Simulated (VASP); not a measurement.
## ZrC: geometry relaxation (part 2 of 2)

The same run, continued: ZrC (Fm-3m, 2 atoms in the cell); Kohn-Sham DFT of a periodic cell, LDA, VASP PAW LDA potentials, recommended, no spin polarisation (VASP 6.6.1); cutoff 350 eV, 8×8×8 k-mesh, Gaussian smearing of 0.1 eV. The structure derives from an entry of the Crystallography Open Database.

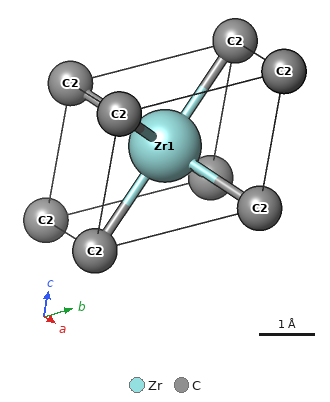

**Figure 1.** The geometry at step 1, counting from 0 (ball-and-stick view of the cell of the calculation, seen slightly off an axis; atoms are numbered from 1 in the order of the input).

**Parts of OUTCAR, continued**
```
  FORCE on cell =-STRESS in cart. coord.  units (eV):
  Direction    XX          YY          ZZ          XY          YZ          ZX
  --------------------------------------------------------------------------------------
  -------------------------------------------------------------------------------------
  Total       -0.1347444     -0.1347444     -0.1347444      0.0000000      0.0000000     -0.0000000
  in kB       -8.6960181     -8.6960181     -8.6960181      0.0000000      0.0000000     -0.0000000
  external PRESSURE =      -8.6960181 kB  Pullay stress =       0.0000000 kB

 VOLUME and BASIS-vectors are now :
 -----------------------------------------------------------------------------
  energy-cutoff  :      350.00
  volume of cell :       24.83
      direct lattice vectors                 reciprocal lattice vectors
     0.000000000  2.315387070  2.315387070    -0.215946615  0.215946615  0.215946615
     2.315387070  0.000000000  2.315387070     0.215946615 -0.215946615  0.215946615
     2.315387070  2.315387070  0.000000000     0.215946615  0.215946615 -0.215946615

 POSITION                                       TOTAL-FORCE (eV/Angst)
 -----------------------------------------------------------------------------------
      2.31539      2.31539      2.31539         0.000000     -0.000000     -0.000000
      0.00000      0.00000      0.00000        -0.000000      0.000000      0.000000
 -----------------------------------------------------------------------------------
    total drift:                                0.000000      0.000000      0.000000

  FREE ENERGIE OF THE ION-ELECTRON SYSTEM (eV)
  ---------------------------------------------------
  free  energy   TOTEN  =       -21.2797800545 eV

  energy  without entropy=      -21.2776741985  energy(sigma->0) =      -21.27872713

--------------------------------------- Ionic step        2  -------------------------------------------

 number of electron      16.0000001 magnetization

 E-fermi :  10.0559     XC(G=0): -12.6262

 val. band max:       10.0147468518   @ k =   0.1250   0.1250   0.0000
 cond. band min:      10.2485434864   @ k =   0.5000   0.5000   0.0000
 fundamental gap:      0.2337966346
 Fermi energy:        10.0559325584

 k-point     1 :       0.0000    0.0000    0.0000
  band No.  band energies     occupation
      1     -37.4976      2.00000
      2     -15.3186      2.00000
      3     -15.3186      2.00000
      4     -15.3186      2.00000
      5      -1.2445      2.00000
      6      11.0721      0.00000
      7      11.0721      0.00000
      8      11.0721      0.00000
      9      11.1506      0.00000
     10      11.1506      0.00000
     11      11.1506      0.00000
     12      13.0551      0.00000

 k-point     2 :       0.1250    0.0000    0.0000
  band No.  band energies     occupation
      1     -37.4782      2.00000
      2     -15.4878      2.00000
      3     -15.3334      2.00000
      4     -15.3334      2.00000
      5      -0.8604      2.00000
      6       9.2867      2.00000
      7       9.6566      2.00000
      8       9.6566      2.00000
      9      11.6933      0.00000
     10      11.6933      0.00000
     11      12.2070      0.00000
     12      14.7014      0.00000

 k-point     3 :       0.2500    0.0000    0.0000
  band No.  band energies     occupation
      1     -37.4309      2.00000
      2     -15.8731      2.00000
      3     -15.3672      2.00000
      4     -15.3672      2.00000
      5       0.1388      2.00000
      6       7.2729      2.00000
      7       8.2091      2.00000
      8       8.2091      2.00000
      9      12.7359      0.00000
     10      12.7359      0.00000
     11      12.9918      0.00000
     12      17.2815      0.00000

 k-point     4 :       0.3750    0.0000    0.0000
  band No.  band energies     occupation
      1     -37.3830      2.00000
      2     -16.2348      2.00000
      3     -15.4007      2.00000
      4     -15.4007      2.00000
      5       1.3874      2.00000
      6       5.5098      2.00000
      7       7.2873      2.00000
      8       7.2873      2.00000
      9      14.0995      0.00000
     10      14.0995      0.00000
     11      14.2326      0.00000
     12      18.7608      0.00000

 k-point     5 :       0.5000    0.0000    0.0000
  band No.  band energies     occupation
      1     -37.3630      2.00000
      2     -16.3787      2.00000
      3     -15.4146      2.00000
      4     -15.4146      2.00000
      5       2.1671      2.00000
      6       4.5818      2.00000
      7       6.9731      2.00000
      8       6.9731      2.00000
      9      14.8563      0.00000
     10      14.8563      0.00000
     11      15.7443      0.00000
     12      16.8986      0.00000

 [... the levels of 18 k-points are left out ...]

 k-point    24 :      -0.3750    0.2500    0.1250
  band No.  band energies     occupation
      1     -37.3409      2.00000
      2     -16.2173      2.00000
      3     -15.6916      2.00000
      4     -15.5080      2.00000
      5       1.3312      2.00000
      6       5.6922      2.00000
      7       7.5243      2.00000
      8       7.5717      2.00000
      9      13.6217      0.00000
     10      14.0731      0.00000
     11      15.6788      0.00000
     12      18.7207      0.00000

 [... further k-points ...]

------------------------ aborting loop because EDIFF is reached ----------------------------------------

  FORCE on cell =-STRESS in cart. coord.  units (eV):
  Direction    XX          YY          ZZ          XY          YZ          ZX
  --------------------------------------------------------------------------------------
  -------------------------------------------------------------------------------------
  Total        0.2706192      0.2706192      0.2706192     -0.0000000      0.0000000      0.0000000
  in kB       17.6363965     17.6363965     17.6363965     -0.0000000      0.0000000      0.0000000
  external PRESSURE =      17.6363965 kB  Pullay stress =       0.0000000 kB

 VOLUME and BASIS-vectors are now :
 -----------------------------------------------------------------------------
  energy-cutoff  :      350.00
  volume of cell :       24.58
      direct lattice vectors                 reciprocal lattice vectors
     0.000000000  2.307861569  2.307861569    -0.216650776  0.216650776  0.216650776
     2.307861569  0.000000000  2.307861569     0.216650776 -0.216650776  0.216650776
     2.307861569  2.307861569  0.000000000     0.216650776  0.216650776 -0.216650776

 POSITION                                       TOTAL-FORCE (eV/Angst)
 -----------------------------------------------------------------------------------
      2.30786      2.30786      2.30786         0.000000      0.000000      0.000000
      2.30786      2.30786      0.00000        -0.000000     -0.000000     -0.000000
 -----------------------------------------------------------------------------------
    total drift:                                0.000000      0.000000      0.000000

  FREE ENERGIE OF THE ION-ELECTRON SYSTEM (eV)
  ---------------------------------------------------
  free  energy   TOTEN  =       -21.2791143501 eV

  energy  without entropy=      -21.2769969306  energy(sigma->0) =      -21.27805564

--------------------------------------- Ionic step        3  -------------------------------------------

 number of electron      16.0000001 magnetization

 Free energy of the ion-electron system (eV)
  ---------------------------------------------------
  ext. energy  EPLUGINS =         0.00000000
  ---------------------------------------------------
  free energy    TOTEN  =       -21.27999873 eV

  energy without entropy =      -21.27788811  energy(sigma->0) =      -21.27894342

 E-fermi :   9.9767     XC(G=0): -12.5940

 val. band max:        9.9389919064   @ k =   0.1250   0.1250   0.0000
 cond. band min:      10.1620690532   @ k =   0.5000   0.5000   0.0000
 fundamental gap:      0.2230771468
 Fermi energy:         9.9766628705

 k-point     1 :       0.0000    0.0000    0.0000
  band No.  band energies     occupation
      1     -37.6000      2.00000
      2     -15.4268      2.00000
      3     -15.4268      2.00000
      4     -15.4268      2.00000
      5      -1.3021      2.00000
      6      10.9925      0.00000
      7      10.9925      0.00000
      8      10.9925      0.00000
      9      11.0702      0.00000
     10      11.0702      0.00000
     11      11.0702      0.00000
     12      12.9573      0.00000

 k-point     2 :       0.1250    0.0000    0.0000
  band No.  band energies     occupation
      1     -37.5812      2.00000
      2     -15.5920      2.00000
      3     -15.4414      2.00000
      4     -15.4414      2.00000
      5      -0.9223      2.00000
      6       9.2137      2.00000
      7       9.5845      2.00000
      8       9.5845      2.00000
      9      11.6089      0.00000
     10      11.6089      0.00000
     11      12.1195      0.00000
     12      14.5934      0.00000

 k-point     3 :       0.2500    0.0000    0.0000
  band No.  band energies     occupation
      1     -37.5352      2.00000
      2     -15.9684      2.00000
      3     -15.4746      2.00000
      4     -15.4746      2.00000
      5       0.0673      2.00000
      6       7.2057      2.00000
      7       8.1458      2.00000
      8       8.1458      2.00000
      9      12.6426      0.00000
     10      12.6426      0.00000
     11      12.8981      0.00000
     12      17.1547      0.00000

 k-point     4 :       0.3750    0.0000    0.0000
  band No.  band energies     occupation
      1     -37.4888      2.00000
      2     -16.3220      2.00000
      3     -15.5075      2.00000
      4     -15.5075      2.00000
      5       1.3049      2.00000
      6       5.4487      2.00000
      7       7.2298      2.00000
      8       7.2298      2.00000
      9      13.9932      0.00000
     10      13.9932      0.00000
     11      14.1292      0.00000
     12      18.6303      0.00000

 k-point     5 :       0.5000    0.0000    0.0000
  band No.  band energies     occupation
      1     -37.4693      2.00000
      2     -16.4628      2.00000
      3     -15.5211      2.00000
      4     -15.5211      2.00000
      5       2.0744      2.00000
      6       4.5291      2.00000
      7       6.9176      2.00000
      8       6.9176      2.00000
      9      14.7414      0.00000
     10      14.7414      0.00000
     11      15.6223      0.00000
     12      16.7903      0.00000

 [... the levels of 18 k-points are left out ...]

 k-point    24 :      -0.3750    0.2500    0.1250
  band No.  band energies     occupation
      1     -37.4478      2.00000
      2     -16.3050      2.00000
      3     -15.7916      2.00000
      4     -15.6123      2.00000
      5       1.2572      2.00000
      6       5.6310      2.00000
      7       7.4524      2.00000
      8       7.5084      2.00000
      9      13.5224      0.00000
     10      13.9688      0.00000
     11      15.5565      0.00000
     12      18.5732      0.00000

 [... further k-points ...]

------------------------ aborting loop because EDIFF is reached ----------------------------------------

  FORCE on cell =-STRESS in cart. coord.  units (eV):
  Direction    XX          YY          ZZ          XY          YZ          ZX
  --------------------------------------------------------------------------------------
  -------------------------------------------------------------------------------------
  Total       -0.0011812     -0.0011812     -0.0011812      0.0000000      0.0000000     -0.0000000
  in kB       -0.0764811     -0.0764811     -0.0764811      0.0000000      0.0000000     -0.0000000
  external PRESSURE =      -0.0764811 kB  Pullay stress =       0.0000000 kB

 VOLUME and BASIS-vectors are now :
 -----------------------------------------------------------------------------
  energy-cutoff  :      350.00
  volume of cell :       24.75
      direct lattice vectors                 reciprocal lattice vectors
     0.000000000  2.312893845  2.312893845    -0.216179398  0.216179398  0.216179398
     2.312893845  0.000000000  2.312893845     0.216179398 -0.216179398  0.216179398
     2.312893845  2.312893845  0.000000000     0.216179398  0.216179398 -0.216179398

 POSITION                                       TOTAL-FORCE (eV/Angst)
 -----------------------------------------------------------------------------------
      2.31289      2.31289      2.31289         0.000000      0.000000     -0.000000
      0.00000      0.00000      0.00000        -0.000000     -0.000000      0.000000
 -----------------------------------------------------------------------------------
    total drift:                                0.000000      0.000000      0.000000

  FREE ENERGIE OF THE ION-ELECTRON SYSTEM (eV)
  ---------------------------------------------------
  free  energy   TOTEN  =       -21.2799987300 eV

  energy  without entropy=      -21.2778881065  energy(sigma->0) =      -21.27894342

 reached required accuracy - stopping structural energy minimisation
```

**CONTCAR**
```
ZrC
   1.00000000000000
     0.0000000000000000    2.3128938447441434    2.3128938447441434
     2.3128938447441434    0.0000000000000000    2.3128938447441434
     2.3128938447441434    2.3128938447441434    0.0000000000000000
  Zr              C
     1     1
Direct
     0.5000000000000000    0.5000000000000000    0.5000000000000000
     0.0000000000000000    0.0000000000000000    0.0000000000000000

  0.00000000E+00  0.00000000E+00  0.00000000E+00
  0.00000000E+00  0.00000000E+00  0.00000000E+00
```

**Trajectory as extended XYZ (Å, eV, eV/Å), 3 frames, from step=0 to step=2**
```
2
Lattice="0.0000 2.3154 2.3154 2.3154 0.0000 2.3154 2.3154 2.3154 0.0000" Properties=species:S:1:pos:R:3:forces:R:3 step=0 energy=-21.27978
Zr    2.3154    2.3154    2.3154    0.0000   0.0000   0.0000
C     0.0000    0.0000    0.0000    0.0000   0.0000   0.0000
2
Lattice="0.0000 2.3079 2.3079 2.3079 0.0000 2.3079 2.3079 2.3079 0.0000" Properties=species:S:1:pos:R:3:forces:R:3 step=1 energy=-21.27911
Zr    2.3079    2.3079    2.3079    0.0000   0.0000   0.0000
C     2.3079    2.3079    0.0000    0.0000   0.0000   0.0000
2
Lattice="0.0000 2.3129 2.3129 2.3129 0.0000 2.3129 2.3129 2.3129 0.0000" Properties=species:S:1:pos:R:3:forces:R:3 step=2 energy=-21.28000
Zr    2.3129    2.3129    2.3129    0.0000   0.0000   0.0000
C     0.0000    0.0000    0.0000    0.0000   0.0000   0.0000
```

The run was set up as follows.

**INCAR**
```
PREC = Accurate
ENCUT = 350
EDIFF = 1E-7
ISMEAR = 0
SIGMA = 0.1
LREAL = False
LASPH = True
NELM = 60
ALGO = Fast
ISIF = 3
LWAVE = False
LCHARG = False
IBRION = 2
NSW = 80
EDIFFG = -0.002
```

**KPOINTS**
```
regular mesh
0
Gamma
  8 8 8
```

**POSCAR**
```
ZrC                                     
1.0
    0.0000000000      2.3153870705      2.3153870705
    2.3153870705      0.0000000000      2.3153870705
    2.3153870705      2.3153870705      0.0000000000
  Zr              C             
     1     1
Direct
     0.5000000000000000    0.5000000000000000    0.5000000000000000
     0.0000000000000000    0.0000000000000000    0.0000000000000000
```

Command:
```bash
mpirun -np 1 vasp_std > vasp.out
```

**Key numbers**

- outcome: converged
- space group (tolerance 0.01 Å): Fm-3m (225)
- electrons treated: 16
- free energy: −21.2800 eV
- Fermi energy: 9.977 eV
- gap on the k-point mesh: none (metallic)
- pressure: −0.01 GPa
- final volume: 24.75 Å³
- largest force (length of the vector) at the end: under 0.001 eV/Å
- final cell: a = 3.271 Å, b = 3.271 Å, c = 3.271 Å, α = 60.00°, β = 60.00°, γ = 60.00°
- hardware: 1 thread of Intel Xeon (Granite Rapids), 64 GiB of memory available, shared host
- wall time: 9.1 s
- peak memory: 0.12 GiB

Follow-up:

There is a fault in the input of the VASP run above. ENCUT = 350 eV lies below the default cutoff (ENMAX) of the C potential. An incomplete basis shows most in the stress, where it acts as a false pressure (Pulay stress), and so also in a relaxed cell. The usual choice for stresses is about 1.3 times the largest ENMAX.

So the calculation was run again with this line in the INCAR, all else as before:

```
ENCUT = 520
```

|  | first run | second run |
| --- | --- | --- |
| relaxed volume per atom (Å³) | 12.37 | 12.53 |
| relaxed length of the first cell vector (Å) | 3.271 | 3.285 |

With the change the relaxed volume per atom grows by 0.16 Å³ (1.3 %). As far as this setting goes, the second run's values are the better ones. The other settings and the input cell are as before, and weren't tested.

Both runs used VASP 6.6.1, the later one in a build with local bug fixes that don't change this comparison. The second took 32 s on one core of an Intel Xeon Platinum 8375C, on a shared host.
